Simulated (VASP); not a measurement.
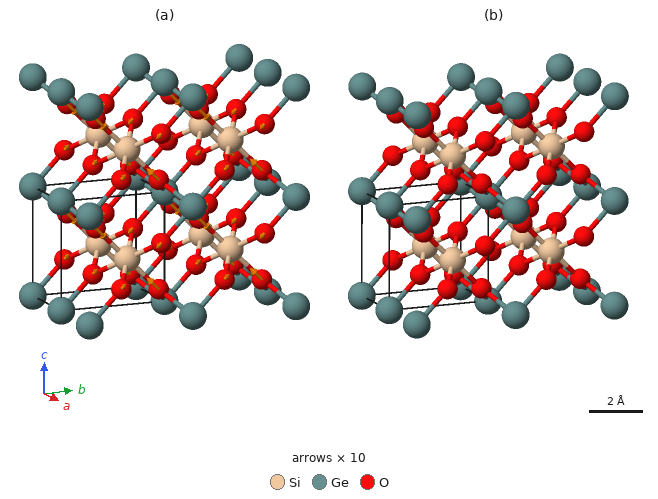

The structure of solid SiGeO$_{4}$ (a generated structure, set up in Cmmm) before (left) and after (right) a relaxation, at one scale. The orange arrows give the displacements (the part carried along by the change of the cell is left out), magnified 10 times.

The picture is a ball-and-stick view of the cell of the calculation, repeated 2 × 2 × 2 with one cell outlined, seen slightly off an axis.

The run lets cell and atoms move.

Computed with Kohn-Sham DFT of a periodic cell, LDA, VASP PAW LDA potentials, recommended (VASP).

Input file:
```
  PREC = Accurate
  ENCUT = 300
  EDIFF = 1E-6
  ISMEAR = 0
  SIGMA = 0.02
  LREAL = False
  LASPH = True
  NELM = 100
  ALGO = Normal
  ISIF = 3
  LWAVE = False
  LCHARG = False
  GGA = CA
  IBRION = 2
  NSW = 40
  EDIFFG = -0.01
  KPAR = 2
```

Command:
```bash
cat potpaw_LDA.64/Si/POTCAR potpaw_LDA.64/Ge_d/POTCAR potpaw_LDA.64/O/POTCAR > POTCAR
mpirun -np 2 vasp_std > vasp.out
```

What changed between the two?

Over 14 geometry steps the energy falls by 1.475 eV per cell of the calculation. The largest force component goes from 1.8 to 0.0016 eV/Å. Pressure: −59.46 GPa at the start and −0.01 GPa at the end. The largest moves relative to the cell, 0.071 Å, are those of O atoms. Si and Ge stay in place. Cell: a 2.790 → 2.695 Å (−3.4 %), b = c 4.280 → 4.098 Å (−4.3 %), α 90.0° → 89.8°. Volume −11.5 %. Near-neighbour distances that change, for instance: O–Si 1.851 → 1.697 Å, O–Si 1.824 → 1.739 Å, Ge–O 1.851 → 1.805 Å, Ge–O 1.824 → 1.801 Å. Among the angles between lasting bonds that change: Ge–O–Ge 99.8° → 96.9°, O–Ge–O 99.8° → 96.9°, O–Ge–O 80.2° → 83.1°. The space group stays Cmmm (No. 65). At step 1 the optimiser overshot: the energy rose above the start, and later steps came back. The volume changes by over a tenth within one run on a fixed set of plane waves, so the end point should be relaxed again from the new cell.

Timing: the LDA cell relaxation behind this (6 atoms in its input) took 60 s on 2 MPI ranks of AMD EPYC 7R13 (Zen 3). The host was shared with other jobs, which can slow a run.

Follow-up:

There is a fault in the input of the VASP run above. ENCUT = 300 eV lies below the default cutoff (ENMAX) of the O potential. An incomplete basis shows most in the stress, where it acts as a false pressure (Pulay stress), and so also in a relaxed cell. The usual choice for stresses is about 1.3 times the largest ENMAX.

So the calculation was run again with this line in the INCAR, and nothing else changed:

```
ENCUT = 520
```

|  | first run | second run |
| --- | --- | --- |
| relaxed volume per atom (Å³) | 7.54 | 8.43 |
| relaxed length of the first cell vector (Å) | 2.695 | 2.770 |
| relaxed length of the second cell vector (Å) | 4.098 | 4.272 |
| relaxed length of the third cell vector (Å) | 4.098 | 4.272 |
| gap on the k mesh (eV) | 5.02 | 3.34 |

With the change the gap falls by 1.68 eV and the relaxed volume per atom grows by 0.89 Å³ (12 %). As far as this setting goes, the second run's values are the better ones. The other settings and the input cell are as before, and weren't tested.

Both runs used VASP 6.6.1, the later one in a build with local bug fixes that don't change this comparison. The second took 72 s on one core of an Intel Xeon 6975P-C, on a shared host.
